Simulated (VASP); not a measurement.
**Potential calculation of CaSe**

CaSe (Fm-3m, 2 atoms in the cell), computed with Kohn-Sham DFT of a periodic cell, PBE, VASP PAW PBE potentials, recommended, no spin polarisation (VASP 6.6.1).

The structure was built on a prototype by a generator; it need not be a known phase.

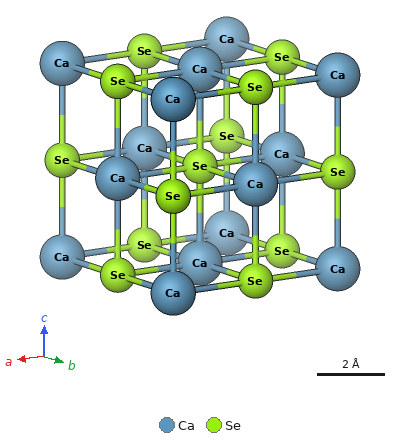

**Figure 1.** The structure (ball-and-stick view of the cell 4 times as large as that of the calculation, set on its symmetry axes, seen at an oblique angle). Near neighbours in the crystal (not all of them lie inside the picture): Ca has 6 Se at 2.97 Å; Se has 6 Ca at 2.97 Å.

Results in brief:

```json
{"quantity": "outcome", "value": "converged"}
{"quantity": "space group (tolerance 0.01 Å)", "value": "Fm-3m (225)"}
{"quantity": "electrons treated", "value": "16"}
{"quantity": "free energy", "value": "−9.5189 eV"}
{"quantity": "Fermi energy of the self-consistent step", "value": "2.490 eV"}
{"quantity": "gap on the k-point mesh", "value": "2.05 eV"}
{"quantity": "pressure", "value": "0.12 GPa"}
{"quantity": "largest force (length of the vector)", "value": "under 0.001 eV/Å"}
{"quantity": "hardware", "value": "1 thread of Intel Xeon (Sapphire Rapids), 64 GiB of memory available, shared host"}
{"quantity": "wall time", "value": "9.2 s"}
{"quantity": "peak memory", "value": "0.13 GiB"}
```

INCAR:
```
SYSTEM = CaSe
  PREC = Accurate
  ENCUT = 230
  EDIFF = 1E-7
  ISMEAR = 0
  SIGMA = 0.02
  LREAL = .FALSE.
  LASPH = .TRUE.
  NELM = 60
  ALGO = Fast
  ISIF = 2
  LWAVE = .FALSE.
  LCHARG = .TRUE.
  GGA = PE
  LVHAR = .TRUE.
```

KPOINTS:
```
regular mesh
0
G
  8 8 8
  0 0 0
```

POSCAR:
```
CaSe                                    
1.0
    0.0000000000      2.9676212420      2.9676212420
    2.9676212420      0.0000000000      2.9676212420
    2.9676212420      2.9676212420     -0.0000000000
  Ca              Se            
     1     1
Direct
     0.0000000000000000    0.0000000000000000    0.0000000000000000
     0.5000000000000000    0.5000000000000000    0.5000000000000000
```

Launched with:
```bash
cat potpaw_PBE.64/Ca_sv/POTCAR potpaw_PBE.64/Se/POTCAR > POTCAR
mpirun -np 1 vasp_std > vasp.out
```

OSZICAR:
```
N       E                     dE             d eps       ncg     rms          rms(c)
DAV:   1     0.607694589301E+02    0.60769E+02   -0.50333E+03   720   0.679E+02
DAV:   2    -0.719958069140E+01   -0.67969E+02   -0.65507E+02   808   0.200E+02
DAV:   3    -0.954193757786E+01   -0.23424E+01   -0.23301E+01   944   0.359E+01
DAV:   4    -0.965037310490E+01   -0.10844E+00   -0.10838E+00  1076   0.719E+00
DAV:   5    -0.965192512577E+01   -0.15520E-02   -0.15519E-02   916   0.832E-01    0.426E+00
RMM:   6    -0.951119309415E+01    0.14073E+00   -0.24187E-01   829   0.234E+00    0.260E+00
RMM:   7    -0.952006251935E+01   -0.88694E-02   -0.33526E-01   964   0.257E+00    0.828E-01
RMM:   8    -0.952313550737E+01   -0.30730E-02   -0.94197E-02   829   0.150E+00    0.325E-01
RMM:   9    -0.951790864277E+01    0.52269E-02   -0.15148E-02   939   0.766E-01    0.138E-01
RMM:  10    -0.951866677797E+01   -0.75814E-03   -0.10223E-02   990   0.414E-01    0.897E-02
RMM:  11    -0.951871425449E+01   -0.47477E-04   -0.27472E-03   987   0.245E-01    0.240E-02
RMM:  12    -0.951885319177E+01   -0.13894E-03   -0.11445E-03  1085   0.124E-01    0.289E-02
RMM:  13    -0.951886615462E+01   -0.12963E-04   -0.32081E-04  1037   0.818E-02    0.960E-03
RMM:  14    -0.951888904027E+01   -0.22886E-04   -0.14281E-04  1085   0.435E-02    0.645E-03
RMM:  15    -0.951889245708E+01   -0.34168E-05   -0.39386E-05  1146   0.272E-02    0.404E-03
RMM:  16    -0.951889543880E+01   -0.29817E-05   -0.17063E-05  1080   0.157E-02    0.156E-03
RMM:  17    -0.951889716504E+01   -0.17262E-05   -0.52697E-06  1037   0.101E-02    0.222E-03
RMM:  18    -0.951889734760E+01   -0.18255E-06   -0.23140E-06   940   0.657E-03    0.120E-03
RMM:  19    -0.951889727167E+01    0.75925E-07   -0.70245E-07   830   0.430E-03
   1 F= -.95188973E+01 E0= -.95188973E+01  d E =-.418479E-16
```

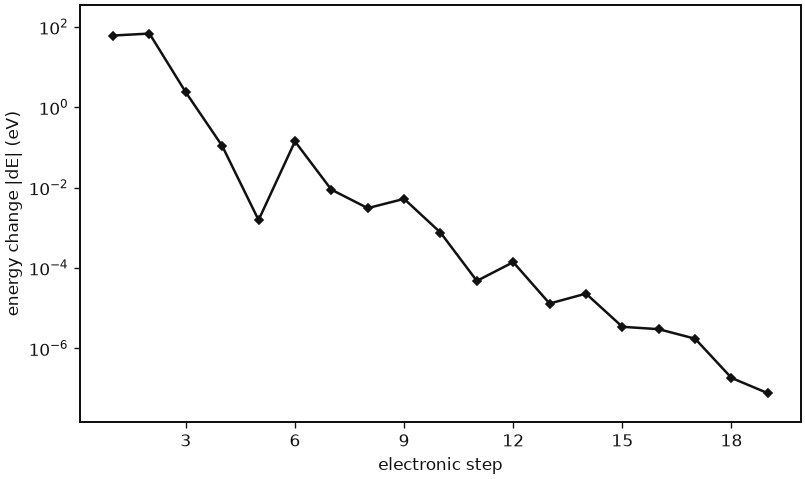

**Figure 2.** Convergence of the self-consistent field: energy change |dE| against the electronic step. It takes 19 electronic steps. The density is held fixed in the first few steps, and dE rises again when its update begins.

Parts of OUTCAR:
```
SYSTEM = CaSe
   PREC = Accurate
   ENCUT = 230
   EDIFF = 1E-7
   ISMEAR = 0
   LREAL = .FALSE.
   LASPH = .TRUE.
   NELM = 60
   ISIF = 2
   GGA = PE

 ion  position               nearest neighbor table
   1  0.000  0.000  0.000-   2 2.97   2 2.97   2 2.97   2 2.97   2 2.97   2 2.97
   2  0.500  0.500  0.500-   1 2.97   1 2.97   1 2.97   1 2.97   1 2.97   1 2.97

  LATTYP: Found a face centered cubic cell.
 ALAT       =     5.9352424840

  Lattice vectors:

 A1 = (   0.0000000000,   2.9676212420,   2.9676212420)
 A2 = (   2.9676212420,   0.0000000000,   2.9676212420)
 A3 = (   2.9676212420,   2.9676212420,   0.0000000000)

Analysis of symmetry for initial positions (statically):
=====================================================================
 Subroutine PRICEL returns:
 Original cell was already a primitive cell.

 Routine SETGRP: Setting up the symmetry group for a
 face centered cubic supercell.

 Subroutine GETGRP returns: Found 48 space group operations
 (whereof 48 operations were pure point group operations)
 out of a pool of 48 trial point group operations.

The static configuration has the point symmetry O_h .

Analysis of symmetry for dynamics (positions and initial velocities):
=====================================================================
 Subroutine PRICEL returns:
 Original cell was already a primitive cell.

 Routine SETGRP: Setting up the symmetry group for a
 face centered cubic supercell.

 Subroutine GETGRP returns: Found 48 space group operations
 (whereof 48 operations were pure point group operations)
 out of a pool of 48 trial point group operations.

The dynamic configuration has the point symmetry O_h .

 Subroutine INISYM returns: Found 48 space group operations
 (whereof 48 operations are pure point group operations),
 and found     1 'primitive' translations

----------------------------------------------------------------------------------------

                                     Primitive cell

  volume of cell :      52.2704

  direct lattice vectors                    reciprocal lattice vectors
     0.000000000  2.967621242  2.967621242    -0.168485113  0.168485113  0.168485113
     2.967621242  0.000000000  2.967621242     0.168485113 -0.168485113  0.168485113
     2.967621242  2.967621242  0.000000000     0.168485113  0.168485113 -0.168485113

  length of vectors
     4.196850208  4.196850208  4.196850208     0.291824776  0.291824776  0.291824776

  position of ions in fractional coordinates (direct lattice)
     0.000000000  0.000000000  0.000000000
     0.500000000  0.500000000  0.500000000

  ion indices of the primitive-cell ions
   primitive index   ion index
                 1           1
                 2           2

----------------------------------------------------------------------------------------

 KPOINTS: regular mesh

Automatic generation of k-mesh.
 Grid dimensions read from file:
 generate k-points for:    8    8    8

 Generating k-lattice:

  Cartesian coordinates                     Fractional coordinates (reciprocal lattice)
    -0.021060639  0.021060639  0.021060639     0.125000000  0.000000000  0.000000000
     0.021060639 -0.021060639  0.021060639     0.000000000  0.125000000  0.000000000
     0.021060639  0.021060639 -0.021060639     0.000000000  0.000000000  0.125000000

  Length of vectors
     0.036478097  0.036478097  0.036478097

  Shift w.r.t. Gamma in fractional coordinates (k-lattice)
     0.000000000  0.000000000  0.000000000

 Subroutine IBZKPT returns following result:
 ===========================================

 Found     29 irreducible k-points:

 Following reciprocal coordinates:
            Coordinates               Weight
  0.000000  0.000000  0.000000      1.000000
  0.125000  0.000000  0.000000      8.000000
  0.250000  0.000000  0.000000      8.000000
  0.375000  0.000000  0.000000      8.000000
  0.500000  0.000000  0.000000      4.000000
  0.125000  0.125000  0.000000      6.000000
  0.250000  0.125000  0.000000     24.000000
  0.375000  0.125000  0.000000     24.000000
  0.500000  0.125000  0.000000     24.000000
 -0.375000  0.125000  0.000000     24.000000
 -0.250000  0.125000  0.000000     24.000000
 -0.125000  0.125000  0.000000     12.000000
  0.250000  0.250000  0.000000      6.000000
  0.375000  0.250000  0.000000     24.000000
  0.500000  0.250000  0.000000     24.000000
 -0.375000  0.250000  0.000000     24.000000
 -0.250000  0.250000  0.000000     12.000000
  0.375000  0.375000  0.000000      6.000000
  0.500000  0.375000  0.000000     24.000000
 -0.375000  0.375000  0.000000     12.000000
  0.500000  0.500000  0.000000      3.000000
  0.375000  0.250000  0.125000     24.000000
  0.500000  0.250000  0.125000     48.000000
 -0.375000  0.250000  0.125000     24.000000
 [... further k-points ...]
   k-points           NKPTS =     29   k-points in BZ     NKDIM =     29   number of bands    NBANDS=     12
   number of dos      NEDOS =    301   number of ions     NIONS =      2
   total plane-waves  NPLWV =  13824
   dimension x,y,z NGX =    24 NGY =   24 NGZ =   24
   dimension x,y,z NGXF=    48 NGYF=   48 NGZF=   48
   ions per type =               1   1
   NGX,Y,Z   is equivalent  to a cutoff of   9.51,  9.51,  9.51 a.u.
   NGXF,Y,Z  is equivalent  to a cutoff of  19.01, 19.01, 19.01 a.u.
 SYSTEM =  CaSe
   PREC   = accura    normal or accurate (medium, high low for compatibility)
   ISTART =      0    job   : 0-new  1-cont  2-samecut
   ICHARG =      2    charge: 1-file 2-atom 10-const
   ISPIN  =      1    spin polarized calculation?
   LNONCOLLINEAR =      F non collinear calculations
   LSORBIT =      F    spin-orbit coupling
   LASPH  =      T    aspherical Exc in radial PAW
   ENCUT  =  230.0 eV  16.90 Ry    4.11 a.u.   5.19  5.19  5.19*2*pi/ulx,y,z
   NELM   =     60;   NELMIN=  2; NELMDL= -5     # of ELM steps
   EDIFF  = 0.1E-06   stopping-criterion for ELM
   LREAL  =      F    real-space projection
   EDIFFG = 0.1E-05   stopping-criterion for IOM
   NSW    =      0    number of steps for IOM
   IBRION =     -1    ionic relax: 0-MD 1-quasi-New 2-CG
   NFREE  =      0    steps in history (QN), initial steepest desc. (CG)
   ISIF   =      2    stress and relaxation
   ISYM   =      2    0-nonsym 1-usesym 2-fastsym
   POTIM  = 0.5000    time-step for ionic-motion
   TEBEG  =    0.0;   TEEND  =   0.0 temperature during run
   PSTRESS=    0.0 pullay stress
   NELECT =      16.0000    total number of electrons
   NUPDOWN=      -1.0000    fix difference up-down
   EMIN   =  10.00;   EMAX   =-10.00  energy-range for DOS
   EFERMI =   0.00;   METHOD = LEGACY
   ISMEAR =     0;   SIGMA  =   0.02  broadening in eV -4-tet -1-fermi 0-gaus
   EFERMI_NEDOS =   21; number of points for ismear=-14 and -15
   IALGO  =     68    algorithm
   IMIX   =      4    mixing-type and parameters
     AMIX     =   0.40;   BMIX     =  1.00
     AMIX_MAG =   1.60;   BMIX_MAG =  1.00
  volume/ion in A,a.u.               =      26.14       176.37
  Fermi-wavevector in a.u.,A,eV,Ry     =   1.103307  2.084948 16.562185  1.217286
  Thomas-Fermi vector in A             =   2.239763
   LORBIT       =      0    0 simple, 1 ext, 2 COOP (PROOUT), +10 PAW based schemes
   GGA     = PE    functional components
   LHFCALC =     F    Hartree Fock is set to
   AEXX    =    0.0000 exact exchange contribution
   IVDW    =     0    specifies the selected vdW correction
   LEPSILON=     F    determine dielectric tensor
   LRPA    =     F    only Hartree local field effects (RPA)
 non-spin polarized calculation
 RMM-DIIS sequential band-by-band and
 Gauss-broadening in eV      SIGMA  =   0.02
  energy-cutoff  :      230.00
  volume of cell :       52.27
 maximum number of plane-waves:       428
 NGX is ok and might be reduce to    24
   NGX = 11   NGY = 11   NGZ = 11

 number of electron      15.9999992 magnetization

 Free energy of the ion-electron system (eV)
  ---------------------------------------------------
  ext. energy  EPLUGINS =         0.00000000
  ---------------------------------------------------
  free energy    TOTEN  =        -9.51889727 eV

  energy without entropy =       -9.51889727  energy(sigma->0) =       -9.51889727

 E-fermi :   2.4905     XC(G=0):  -9.1120     alpha+bet : -9.8314

 val. band max:        2.3844707992   @ k =   0.0000   0.0000   0.0000
 cond. band min:       4.4333460383   @ k =   0.5000   0.5000   0.0000
 fundamental gap:      2.0488752391
 Fermi energy:         2.4904676502

 k-point     1 :       0.0000    0.0000    0.0000
  band No.  band energies     occupation
      1     -37.4078      2.00000
      2     -18.4010      2.00000
      3     -18.4010      2.00000
      4     -18.4010      2.00000
      5      -9.3789      2.00000
      6       2.3845      2.00000
      7       2.3845      2.00000
      8       2.3845      2.00000
      9       5.7064      0.00000
     10       6.0987      0.00000
     11       6.0987      0.00000
     12       6.0987      0.00000

 k-point     2 :       0.1250    0.0000    0.0000
  band No.  band energies     occupation
      1     -37.4068      2.00000
      2     -18.4172      2.00000
      3     -18.4021      2.00000
      4     -18.4021      2.00000
      5      -9.2886      2.00000
      6       1.6285      2.00000
      7       2.1493      2.00000
      8       2.1493      2.00000
      9       5.9930      0.00000
     10       6.3093      0.00000
     11       6.3093      0.00000
     12       6.6846      0.00000

 k-point     3 :       0.2500    0.0000    0.0000
  band No.  band energies     occupation
      1     -37.4046      2.00000
      2     -18.4559      2.00000
      3     -18.4047      2.00000
      4     -18.4047      2.00000
      5      -9.0599      2.00000
      6       0.4103      2.00000
      7       1.6970      2.00000
      8       1.6970      2.00000
      9       6.1050      0.00000
     10       6.8200      0.00000
     11       6.8200      0.00000
     12       8.0780      0.00000

 k-point     4 :       0.3750    0.0000    0.0000
  band No.  band energies     occupation
      1     -37.4024      2.00000
      2     -18.4940      2.00000
      3     -18.4073      2.00000
      4     -18.4073      2.00000
      5      -8.8123      2.00000
      6      -0.5113      2.00000
      7       1.3381      2.00000
      8       1.3381      2.00000
      9       6.4724      0.00000
     10       7.4831      0.00000
     11       7.4831      0.00000
     12       8.3345      0.00000

 k-point     5 :       0.5000    0.0000    0.0000
  band No.  band energies     occupation
      1     -37.4015      2.00000
      2     -18.5094      2.00000
      3     -18.4084      2.00000
      4     -18.4084      2.00000
      5      -8.7028      2.00000
      6      -0.8518      2.00000
      7       1.2070      2.00000
      8       1.2070      2.00000
      9       6.8810      0.00000
     10       7.8539      0.00000
     11       7.8696      0.00000
     12       7.8696      0.00000

 [... the levels of 18 k-points are left out ...]

 k-point    24 :      -0.3750    0.2500    0.1250
  band No.  band energies     occupation
      1     -37.4005      2.00000
      2     -18.4891      2.00000
      3     -18.4322      2.00000
      4     -18.4170      2.00000
      5      -8.7148      2.00000
      6      -0.4059      2.00000
      7       0.7775      2.00000
      8       1.1661      2.00000
      9       6.8489      0.00000
     10       7.1428      0.00000
     11       8.0868      0.00000
     12       8.3712      0.00000

 [... further k-points ...]

------------------------ aborting loop because EDIFF is reached ----------------------------------------

  FORCE on cell =-STRESS in cart. coord.  units (eV):
  Direction    XX          YY          ZZ          XY          YZ          ZX
  --------------------------------------------------------------------------------------
  -------------------------------------------------------------------------------------
  Total        0.0396986      0.0396986      0.0396986     -0.0000000      0.0000000      0.0000000
  in kB        1.2168302      1.2168302      1.2168302     -0.0000000      0.0000000      0.0000000
  external PRESSURE =       1.2168302 kB  Pullay stress =       0.0000000 kB

 VOLUME and BASIS-vectors are now :
 -----------------------------------------------------------------------------
  energy-cutoff  :      230.00
  volume of cell :       52.27
      direct lattice vectors                 reciprocal lattice vectors
     0.000000000  2.967621242  2.967621242    -0.168485113  0.168485113  0.168485113
     2.967621242  0.000000000  2.967621242     0.168485113 -0.168485113  0.168485113
     2.967621242  2.967621242  0.000000000     0.168485113  0.168485113 -0.168485113

 POSITION                                       TOTAL-FORCE (eV/Angst)
 -----------------------------------------------------------------------------------
      0.00000      0.00000      0.00000        -0.000000     -0.000000     -0.000000
      2.96762      2.96762      2.96762         0.000000      0.000000      0.000000
 -----------------------------------------------------------------------------------
    total drift:                                0.000000     -0.000000     -0.000000

  FREE ENERGIE OF THE ION-ELECTRON SYSTEM (eV)
  ---------------------------------------------------
  free  energy   TOTEN  =        -9.5188972717 eV

  energy  without entropy=       -9.5188972717  energy(sigma->0) =       -9.51889727
```

CONTCAR:
```
CaSe
   1.00000000000000
     0.0000000000000000    2.9676212419999999    2.9676212419999999
     2.9676212419999999    0.0000000000000000    2.9676212419999999
     2.9676212419999999    2.9676212419999999    0.0000000000000000
  Ca              Se
     1     1
Direct
     0.0000000000000000    0.0000000000000000    0.0000000000000000
     0.5000000000000000    0.5000000000000000    0.5000000000000000

  0.00000000E+00  0.00000000E+00  0.00000000E+00
  0.00000000E+00  0.00000000E+00  0.00000000E+00
```

Checking the settings:

There is a fault in the input of the VASP run above. ENCUT = 230 eV lies below the default cutoff (ENMAX) of the Ca_sv potential. An incomplete basis shows most in the stress, where it acts as a false pressure (Pulay stress), and so also in a relaxed cell. The usual choice for stresses is about 1.3 times the largest ENMAX.

The run was repeated with this line in the INCAR, all else as before:

```
ENCUT = 350
```

|  | first run | second run |
| --- | --- | --- |
| pressure (GPa) | 0.12 | 0.69 |
| gap on the k mesh (eV) | 2.05 | 2.05 |

With the change the pressure rises by 0.57 GPa. As far as this setting goes, the second run's values are the better ones. The other settings and the input cell are as before, and weren't tested.

Both runs used VASP 6.6.1, the later one in a build with local bug fixes that don't change this comparison. The second took 12 s on one core of an Intel Xeon 6975P-C, on a shared host.
